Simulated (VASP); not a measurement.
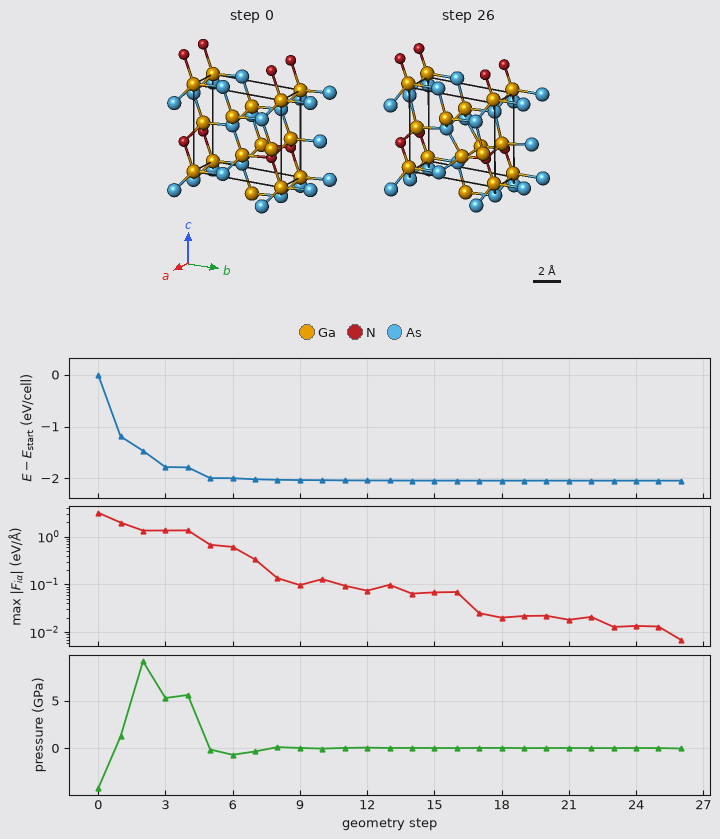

First and last geometry of a relaxation of a crystal of Ga4As3N (a generated structure, set up in Cm), with the history of the run. A ball-and-stick model of the cell of the calculation, seen slightly off an axis.

The run lets cell and atoms move.

Level of theory: Kohn-Sham DFT of a periodic cell, LDA, VASP PAW LDA potentials, recommended (VASP 6.6.1).

Input
```
  PREC = Accurate
  ENCUT = 300
  EDIFF = 1E-6
  ISMEAR = 0
  SIGMA = 0.02
  LREAL = False
  LASPH = True
  NELM = 80
  ALGO = Fast
  ISIF = 3
  LWAVE = False
  LCHARG = False
  IBRION = 2
  NSW = 60
  EDIFFG = -0.01
  KPAR = 2
```

Command:
```bash
cat potpaw_LDA.64/Ga_d/POTCAR potpaw_LDA.64/N/POTCAR potpaw_LDA.64/As/POTCAR > POTCAR
mpirun -np 2 vasp_std > vasp.out
```

**What do the curves and the structures tell?**

It converged. Over 26 geometry steps the energy falls by 2.045 eV per cell of the calculation. The largest force component goes from 3.2 to 0.0069 eV/Å. The pressure goes from −4.25 to −0.03 GPa. The largest move relative to the cell is that of a Ga atom, 0.38 Å roughly along [1 2 0]. By element the largest moves are Ga 0.38 Å, As 0.14 Å, N 0.03 Å. Cell: a 3.846 → 3.776 Å (−1.8 %), b 6.662 → 6.480 Å (−2.7 %), c 6.662 → 6.415 Å (−3.7 %), α 99.6° → 100.3°, γ 106.8° → 106.9°. Volume −8.3 %. Some distances before and after: Ga–N 2.355 → 1.926 Å, Ga–N 2.355 → 1.963 Å, Ga–N 2.355 → 2.121 Å, As–Ga 2.355 → 2.486 Å. Bond angles that change, for instance: N–Ga–N 109.5° → 125.7°, Ga–N–Ga 109.5° → 125.7°, As–Ga–As 109.5° → 95.4°. The space group stays Cm (No. 8).

| step | E − E(0), meV/atom | largest force component, eV/Å | pressure, GPa | volume, Å³/atom |
| --- | --- | --- | --- | --- |
| 0 | 0.00 | 3.1688 | -4.25 | 20.117 |
| 1 | -148.90 | 1.9725 | 1.23 | 18.602 |
| 2 | -183.47 | 1.3426 | 9.15 | 17.271 |
| 3 | -222.88 | 1.3454 | 5.29 | 17.722 |
| 4 | -223.57 | 1.3532 | 5.60 | 17.670 |
| 5 | -249.55 | 0.6753 | -0.14 | 18.491 |
| 6 | -249.78 | 0.6102 | -0.70 | 18.579 |
| 7 | -252.34 | 0.3331 | -0.35 | 18.514 |
| 8 | -253.60 | 0.1352 | 0.11 | 18.432 |
| 9 | -254.23 | 0.0971 | 0.02 | 18.440 |
| 10 | -254.49 | 0.1291 | -0.05 | 18.448 |
| 11 | -254.96 | 0.0942 | 0.02 | 18.442 |
| 12 | -255.20 | 0.0741 | 0.06 | 18.436 |
| 13 | -255.24 | 0.0980 | 0.02 | 18.433 |
| 14 | -255.53 | 0.0643 | 0.03 | 18.432 |
| 15 | -255.56 | 0.0683 | 0.02 | 18.431 |
| 16 | -255.57 | 0.0694 | 0.01 | 18.431 |
| 17 | -255.63 | 0.0251 | 0.02 | 18.433 |
| 18 | -255.64 | 0.0202 | 0.03 | 18.434 |
| 19 | -255.64 | 0.0219 | 0.01 | 18.434 |
| 20 | -255.64 | 0.0221 | 0.01 | 18.434 |
| 21 | -255.64 | 0.0182 | 0.02 | 18.434 |
| 22 | -255.64 | 0.0209 | 0.01 | 18.434 |
| 23 | -255.65 | 0.0129 | 0.01 | 18.436 |
| 24 | -255.65 | 0.0135 | 0.02 | 18.436 |
| 25 | -255.65 | 0.0132 | 0.01 | 18.436 |
| 26 | -255.65 | 0.0069 | -0.03 | 18.439 |

Time and hardware: the LDA cell relaxation behind this (8 atoms in its input) took 4.1 min of wall time on 2 MPI ranks of Intel Xeon Platinum 8488C (Sapphire Rapids). The host was shared with other jobs.

A closer look at the VASP input:

A setting needs another look in the VASP run above. ENCUT = 300 eV lies below the default cutoff (ENMAX) of the N potential. An incomplete basis shows most in the stress, where it acts as a false pressure (Pulay stress), and so also in a relaxed cell. The usual choice for stresses is about 1.3 times the largest ENMAX.

The run was repeated with this line in the INCAR, all else as before:

```
ENCUT = 520
```

|  | first run | second run |
| --- | --- | --- |
| relaxed volume per atom (Å³) | 18.44 | 18.90 |
| relaxed length of the first cell vector (Å) | 3.776 | 3.808 |
| relaxed length of the second cell vector (Å) | 6.480 | 6.530 |
| relaxed length of the third cell vector (Å) | 6.415 | 6.470 |

With the change the relaxed volume per atom grows by 0.46 Å³ (2.5 %). As far as this setting goes, the second run's values are the better ones. The other settings and the input cell are as before, and weren't tested.

Both runs used VASP 6.6.1, the later one in a build with local bug fixes that don't change this comparison. The second took 16 min on one core of an Intel Xeon 6975P-C, on a shared host.
